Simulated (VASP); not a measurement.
# Run report: C, geometry relaxation (part 3 of 3)

C (P6₃/mmc, 4 atoms in the cell); Kohn-Sham DFT of a periodic cell, PBE with D3(BJ), VASP PAW PBE potentials, recommended, no spin polarisation (VASP 6.6.1); cutoff 350 eV, 15×15×6 k-mesh, Gaussian smearing of 0.02 eV. The structure derives from an entry of the Crystallography Open Database.

Geometry of the input (Å; fractional positions):
```
2.4560  0.0000  0.0000
-1.2280  2.1270  0.0000
0.0000  0.0000  6.6960
C  0.0000  0.0000  0.7500
C  0.0000  0.0000  0.2500
C  0.3333  0.6667  0.7500
C  0.6667  0.3333  0.2500
```

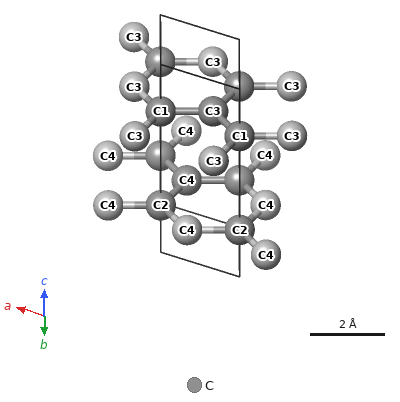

*The geometry at step 4, counting from 0 (ball-and-stick view of the cell of the calculation, seen at an oblique angle; neighbours outside the cell are drawn fainter; atoms are numbered from 1 in the order of the input).*

Parts of OUTCAR, continued:
```
  FORCE on cell =-STRESS in cart. coord.  units (eV):
  Direction    XX          YY          ZZ          XY          YZ          ZX
  --------------------------------------------------------------------------------------
  -------------------------------------------------------------------------------------
  Total      -3.55476    -3.55476     0.30518     0.00000    -0.00000     0.00000
  in kB    -173.20154  -173.20154    14.86940     0.00000    -0.00000     0.00000
  external pressure =     -110.51 kB  Pullay stress =        0.00 kB

 VOLUME and BASIS-vectors are now :
 -----------------------------------------------------------------------------
  energy-cutoff  :      350.00
  volume of cell :       32.88
      direct lattice vectors                 reciprocal lattice vectors
     2.486522705 -0.000000000 -0.000000000     0.402168055  0.232191835  0.000000000
    -1.243261353  2.153391828  0.000000000     0.000000000  0.464383670  0.000000000
    -0.000000000 -0.000000000  6.141198383     0.000000000 -0.000000000  0.162834668

 POSITION                                       TOTAL-FORCE (eV/Angst)
 -----------------------------------------------------------------------------------
     -0.00000     -0.00000      4.60590        -0.000000      0.000000     -0.000000
     -0.00000     -0.00000      1.53530         0.000000      0.000000      0.000000
     -0.00000      1.43559      4.60590        -0.000000     -0.000000     -0.000000
      1.24326      0.71780      1.53530         0.000000      0.000000      0.000000
 -----------------------------------------------------------------------------------
    total drift:                                0.000000     -0.000000      0.000000

  FREE ENERGIE OF THE ION-ELECTRON SYSTEM (eV)
  ---------------------------------------------------
  free  energy   TOTEN  =       -37.5680349210 eV

  energy  without entropy=      -37.5679668073  energy(sigma->0) =      -37.56800086

--------------------------------------- Ionic step        6  -------------------------------------------

 number of electron      16.0000002 magnetization

------------------------ aborting loop because EDIFF is reached ----------------------------------------

 Edisp (eV)   -0.68252

 E8    (eV) :    -0.1953

  FORCE on cell =-STRESS in cart. coord.  units (eV):
  Direction    XX          YY          ZZ          XY          YZ          ZX
  --------------------------------------------------------------------------------------
  -------------------------------------------------------------------------------------
  Total      -0.00167    -0.00167     0.01910     0.00000    -0.00000     0.00000
  in kB      -0.08204    -0.08204     0.93979     0.00000    -0.00000     0.00000
  external pressure =        0.26 kB  Pullay stress =        0.00 kB

 VOLUME and BASIS-vectors are now :
 -----------------------------------------------------------------------------
  energy-cutoff  :      350.00
  volume of cell :       32.56
      direct lattice vectors                 reciprocal lattice vectors
     2.457208708 -0.000000000 -0.000000000     0.406965838  0.234961836  0.000000000
    -1.228604354  2.128005162  0.000000000     0.000000000  0.469923672  0.000000000
    -0.000000000 -0.000000000  6.226193148     0.000000000 -0.000000000  0.160611786

 POSITION                                       TOTAL-FORCE (eV/Angst)
 -----------------------------------------------------------------------------------
     -0.00000     -0.00000      4.66964        -0.000000      0.000000     -0.000000
     -0.00000     -0.00000      1.55655         0.000000      0.000000     -0.000000
     -0.00000      1.41867      4.66964         0.000000     -0.000000     -0.000000
      1.22860      0.70934      1.55655        -0.000000      0.000000      0.000000
 -----------------------------------------------------------------------------------
    total drift:                                0.000000     -0.000000      0.000000

  FREE ENERGIE OF THE ION-ELECTRON SYSTEM (eV)
  ---------------------------------------------------
  free  energy   TOTEN  =       -37.6129078439 eV

  energy  without entropy=      -37.6128225748  energy(sigma->0) =      -37.61286521

--------------------------------------- Ionic step        7  -------------------------------------------

 number of electron      16.0000002 magnetization

------------------------ aborting loop because EDIFF is reached ----------------------------------------

 Edisp (eV)   -0.68248

 E8    (eV) :    -0.1952

  FORCE on cell =-STRESS in cart. coord.  units (eV):
  Direction    XX          YY          ZZ          XY          YZ          ZX
  --------------------------------------------------------------------------------------
  -------------------------------------------------------------------------------------
  Total       0.01536     0.01536     0.01532     0.00000     0.00000    -0.00000
  in kB       0.75600     0.75600     0.75402     0.00000     0.00000    -0.00000
  external pressure =        0.76 kB  Pullay stress =        0.00 kB

 VOLUME and BASIS-vectors are now :
 -----------------------------------------------------------------------------
  energy-cutoff  :      350.00
  volume of cell :       32.55
      direct lattice vectors                 reciprocal lattice vectors
     2.457071102 -0.000000000 -0.000000000     0.406988629  0.234974995  0.000000000
    -1.228535551  2.127885991  0.000000000     0.000000000  0.469949990  0.000000000
    -0.000000000 -0.000000000  6.226592133     0.000000000 -0.000000000  0.160601494

 POSITION                                       TOTAL-FORCE (eV/Angst)
 -----------------------------------------------------------------------------------
     -0.00000     -0.00000      4.66994        -0.000000     -0.000000      0.000000
     -0.00000     -0.00000      1.55665        -0.000000      0.000000     -0.000000
     -0.00000      1.41859      4.66994         0.000000      0.000000      0.000000
      1.22854      0.70930      1.55665         0.000000      0.000000     -0.000000
 -----------------------------------------------------------------------------------
    total drift:                                0.000000     -0.000000      0.000000

  FREE ENERGIE OF THE ION-ELECTRON SYSTEM (eV)
  ---------------------------------------------------
  free  energy   TOTEN  =       -37.6129083566 eV

  energy  without entropy=      -37.6128230062  energy(sigma->0) =      -37.61286568

--------------------------------------- Ionic step        8  -------------------------------------------

 number of electron      16.0000002 magnetization

 Free energy of the ion-electron system (eV)
  ---------------------------------------------------
  ext. energy  EPLUGINS =         0.00000000
  ---------------------------------------------------
  free energy    TOTEN  =       -36.93079105 eV

  energy without entropy =      -36.93070521  energy(sigma->0) =      -36.93074813

 E-fermi :   5.3973     XC(G=0): -10.8588

 val. band max:        5.3767220392   @ k =   0.3333   0.3333   0.1667
 cond. band min:       5.3988903737   @ k =   0.3333   0.3333   0.5000
 fundamental gap:      0.0221683345
 Fermi energy:         5.3973455724

 k-point     1 :       0.0000    0.0000    0.0000
  band No.  band energies     occupation
      1     -14.4244      2.00000
      2     -13.9069      2.00000
      3      -3.5156      2.00000
      4      -0.7054      2.00000
      5       2.4162      2.00000
      6       2.4162      2.00000
      7       2.4452      2.00000
      8       2.4452      2.00000
      9      10.4032      0.00000
     10      13.8445      0.00000
     11      13.8445      0.00000
     12      13.9564      0.00000

 k-point     2 :       0.0667    0.0000    0.0000
  band No.  band energies     occupation
      1     -14.3173      2.00000
      2     -13.8027      2.00000
      3      -3.3852      2.00000
      4      -0.5883      2.00000
      5       1.9700      2.00000
      6       2.0256      2.00000
      7       2.1815      2.00000
      8       2.2263      2.00000
      9      10.5261      0.00000
     10      13.8758      0.00000
     11      14.0003      0.00000
     12      14.3013      0.00000

 k-point     3 :       0.1333    0.0000    0.0000
  band No.  band energies     occupation
      1     -13.9961      2.00000
      2     -13.4906      2.00000
      3      -2.9951      2.00000
      4      -0.2333      2.00000
      5       0.8134      2.00000
      6       0.9114      2.00000
      7       1.5923      2.00000
      8       1.6672      2.00000
      9      10.8988      0.00000
     10      13.8481      0.00000
     11      14.0690      0.00000
     12      15.3544      0.00000

 k-point     4 :       0.2000   -0.0000    0.0000
  band No.  band energies     occupation
      1     -13.4633      2.00000
      2     -12.9729      2.00000
      3      -2.3503      2.00000
      4      -0.7655      2.00000
      5      -0.6196      2.00000
      6       0.3493      2.00000
      7       0.8739      2.00000
      8       0.9646      2.00000
      9      11.5199      0.00000
     10      13.6257      0.00000
     11      13.7233      0.00000
     12      14.0168      0.00000

 k-point     5 :       0.2667    0.0000    0.0000
  band No.  band energies     occupation
      1     -12.7233      2.00000
      2     -12.2533      2.00000
      3      -2.5346      2.00000
      4      -2.3343      2.00000
      5      -1.4646      2.00000
      6       0.1792      2.00000
      7       0.2782      2.00000
      8       1.1359      2.00000
      9      11.7872      0.00000
     10      12.3671      0.00000
     11      12.8519      0.00000
     12      13.3162      0.00000

 [... the levels of 18 k-points are left out ...]

 k-point    24 :       0.4000    0.2000    0.0000
  band No.  band energies     occupation
      1      -8.3776      2.00000
      2      -8.1912      2.00000
      3      -7.3302      2.00000
      4      -7.2132      2.00000
      5      -3.5311      2.00000
      6      -3.3390      2.00000
      7       3.2579      2.00000
      8       4.2054      2.00000
      9       6.9432      0.00000
     10       6.9986      0.00000
     11      15.9380      0.00000
     12      16.8852      0.00000

 [... further k-points ...]

------------------------ aborting loop because EDIFF is reached ----------------------------------------

 Edisp (eV)   -0.68212

 E8    (eV) :    -0.1951

  FORCE on cell =-STRESS in cart. coord.  units (eV):
  Direction    XX          YY          ZZ          XY          YZ          ZX
  --------------------------------------------------------------------------------------
  -------------------------------------------------------------------------------------
  Total       0.00673     0.00673     0.00366     0.00000     0.00000     0.00000
  in kB       0.33128     0.33128     0.18000     0.00000     0.00000     0.00000
  external pressure =        0.28 kB  Pullay stress =        0.00 kB

 VOLUME and BASIS-vectors are now :
 -----------------------------------------------------------------------------
  energy-cutoff  :      350.00
  volume of cell :       32.57
      direct lattice vectors                 reciprocal lattice vectors
     2.457119912 -0.000000000 -0.000000000     0.406980545  0.234970327  0.000000000
    -1.228559956  2.127928262  0.000000000     0.000000000  0.469940654  0.000000000
    -0.000000000 -0.000000000  6.229457048     0.000000000 -0.000000000  0.160527634

 POSITION                                       TOTAL-FORCE (eV/Angst)
 -----------------------------------------------------------------------------------
     -0.00000     -0.00000      4.67209        -0.000000     -0.000000     -0.000000
     -0.00000     -0.00000      1.55736        -0.000000      0.000000     -0.000000
     -0.00000      1.41862      4.67209         0.000000      0.000000     -0.000000
      1.22856      0.70931      1.55736        -0.000000      0.000000      0.000000
 -----------------------------------------------------------------------------------
    total drift:                                0.000000     -0.000000      0.000000

  FREE ENERGIE OF THE ION-ELECTRON SYSTEM (eV)
  ---------------------------------------------------
  free  energy   TOTEN  =       -37.6129141614 eV

  energy  without entropy=      -37.6128283196  energy(sigma->0) =      -37.61287124

 reached required accuracy - stopping structural energy minimisation
```

CONTCAR:
```
C
   1.00000000000000
     2.4571199115067390   -0.0000000000000000   -0.0000000000000000
    -1.2285599557533695    2.1279282618125701    0.0000000000000000
    -0.0000000000000000   -0.0000000000000000    6.2294570479868927
  C
     4
Direct
     0.0000000000000000    0.0000000000000000    0.7500000000000000
     0.0000000000000000    0.0000000000000000    0.2500000000000000
     0.3333333300000021    0.6666666699999979    0.7500000000000000
     0.6666666699999979    0.3333333300000021    0.2500000000000000

  0.00000000E+00  0.00000000E+00  0.00000000E+00
  0.00000000E+00  0.00000000E+00  0.00000000E+00
  0.00000000E+00  0.00000000E+00  0.00000000E+00
  0.00000000E+00  0.00000000E+00  0.00000000E+00
```

Trajectory as extended XYZ (Å, eV, eV/Å), 8 frames, from step=0 to step=7:
```
4
Lattice="2.4560 0.0000 0.0000 -1.2280 2.1270 0.0000 0.0000 0.0000 6.6960" Properties=species:S:1:pos:R:3:forces:R:3 step=0 energy=-37.55175
C     0.0000    0.0000    5.0220    0.0000   0.0000   0.0000
C     0.0000    0.0000    1.6740    0.0000   0.0000   0.0000
C     0.0000    1.4180    5.0220    0.0000   0.0000   0.0000
C     1.2280    0.7090    1.6740    0.0000   0.0000   0.0000
4
Lattice="2.4543 -0.0000 -0.0000 -1.2271 2.1255 0.0000 0.0000 -0.0000 6.5592" Properties=species:S:1:pos:R:3:forces:R:3 step=1 energy=-37.58154
C     2.4543    0.0000    4.9194    0.0000   0.0000   0.0000
C    -1.2271    2.1255    1.6398    0.0000   0.0000   0.0000
C     0.0000    1.4170    4.9194    0.0000   0.0000   0.0000
C     1.2271    0.7085    1.6398    0.0000   0.0000   0.0000
4
Lattice="2.4515 -0.0000 -0.0000 -1.2258 2.1231 0.0000 0.0000 -0.0000 6.3401" Properties=species:S:1:pos:R:3:forces:R:3 step=2 energy=-37.60783
C     0.0000    0.0000    4.7551    0.0000   0.0000   0.0000
C     0.0000    0.0000    1.5850    0.0000   0.0000   0.0000
C     0.0000    1.4154    4.7551    0.0000   0.0000   0.0000
C     1.2258    0.7077    1.5850    0.0000   0.0000   0.0000
4
Lattice="2.4503 -0.0000 -0.0000 -1.2252 2.1220 0.0000 0.0000 -0.0000 6.2461" Properties=species:S:1:pos:R:3:forces:R:3 step=3 energy=-37.61043
C     2.4503    0.0000    4.6846    0.0000   0.0000   0.0000
C    -1.2252    2.1220    1.5615    0.0000   0.0000   0.0000
C     0.0000    1.4147    4.6846    0.0000   0.0000   0.0000
C     1.2252    0.7073    1.5615    0.0000   0.0000   0.0000
4
Lattice="2.4865 -0.0000 -0.0000 -1.2433 2.1534 0.0000 -0.0000 -0.0000 6.1412" Properties=species:S:1:pos:R:3:forces:R:3 step=4 energy=-37.56803
C     0.0000    0.0000    4.6059    0.0000   0.0000   0.0000
C     0.0000    0.0000    1.5353    0.0000   0.0000   0.0000
C     0.0000    1.4356    4.6059    0.0000   0.0000   0.0000
C     1.2433    0.7178    1.5353    0.0000   0.0000   0.0000
4
Lattice="2.4572 -0.0000 -0.0000 -1.2286 2.1280 0.0000 -0.0000 -0.0000 6.2262" Properties=species:S:1:pos:R:3:forces:R:3 step=5 energy=-37.61291
C     0.0000    0.0000    4.6696    0.0000   0.0000   0.0000
C     0.0000    0.0000    1.5565    0.0000   0.0000   0.0000
C     0.0000    1.4187    4.6696    0.0000   0.0000   0.0000
C     1.2286    0.7093    1.5565    0.0000   0.0000   0.0000
4
Lattice="2.4571 -0.0000 -0.0000 -1.2285 2.1279 0.0000 -0.0000 -0.0000 6.2266" Properties=species:S:1:pos:R:3:forces:R:3 step=6 energy=-37.61291
C     0.0000    0.0000    4.6699    0.0000   0.0000   0.0000
C     0.0000    0.0000    1.5566    0.0000   0.0000   0.0000
C     0.0000    1.4186    4.6699    0.0000   0.0000   0.0000
C     1.2285    0.7093    1.5566    0.0000   0.0000   0.0000
4
Lattice="2.4571 -0.0000 -0.0000 -1.2286 2.1279 0.0000 -0.0000 -0.0000 6.2295" Properties=species:S:1:pos:R:3:forces:R:3 step=7 energy=-37.61291
C     0.0000    0.0000    4.6721    0.0000   0.0000   0.0000
C     0.0000    0.0000    1.5574    0.0000   0.0000   0.0000
C     0.0000    1.4186    4.6721    0.0000   0.0000   0.0000
C     1.2286    0.7093    1.5574    0.0000   0.0000   0.0000
```

Results in brief:

```tsv
quantity	value
outcome	converged
space group (tolerance 0.01 Å)	P6₃/mmc (194)
electrons treated	16
free energy	−37.6129 eV
dispersion energy	−0.6821 eV
Fermi energy	5.397 eV
gap on the k-point mesh	none (metallic)
pressure	0.03 GPa
final volume	32.57 Å³
largest force (length of the vector) at the end	under 0.001 eV/Å
final cell	a = 2.457 Å, b = 2.457 Å, c = 6.229 Å, α = 90.00°, β = 90.00°, γ = 120.00°
hardware	4 threads of Intel Xeon (Granite Rapids), 128 GiB of memory available, shared host
wall time	13 s (CPU time 50 s)
peak memory	0.16 GiB
```

Notes:

The volume changed by more than 5 % on the plane waves of the start, so the result carries a basis error; a second relaxation from the end is advised.

Refining the calculation:

A setting needs another look in the VASP run above. ENCUT = 350 eV lies below the default cutoff (ENMAX) of the C potential. An incomplete basis shows most in the stress, where it acts as a false pressure (Pulay stress), and so also in a relaxed cell. The usual choice for stresses is about 1.3 times the largest ENMAX.

The run was repeated with this line in the INCAR, and nothing else changed:

```
ENCUT = 520
```

|  | first run | second run |
| --- | --- | --- |
| relaxed volume per atom (Å³) | 8.14 | 8.85 |
| relaxed length of the first cell vector (Å) | 2.457 | 2.466 |
| relaxed length of the third cell vector (Å) | 6.229 | 6.722 |

With the change the relaxed volume per atom grows by 0.71 Å³ (8.7 %). As far as this setting goes, the second run's values are the better ones. The other settings and the input cell are as before, and weren't tested.

Both runs used VASP 6.6.1, the later one in a build with local bug fixes that don't change this comparison. The second took 82 s on one core of an Intel Xeon 6975P-C, on a shared host.

Launch command:

```sh
cat potpaw_PBE.64/C/POTCAR > POTCAR
mpirun -np 4 vasp_std > vasp.out
```
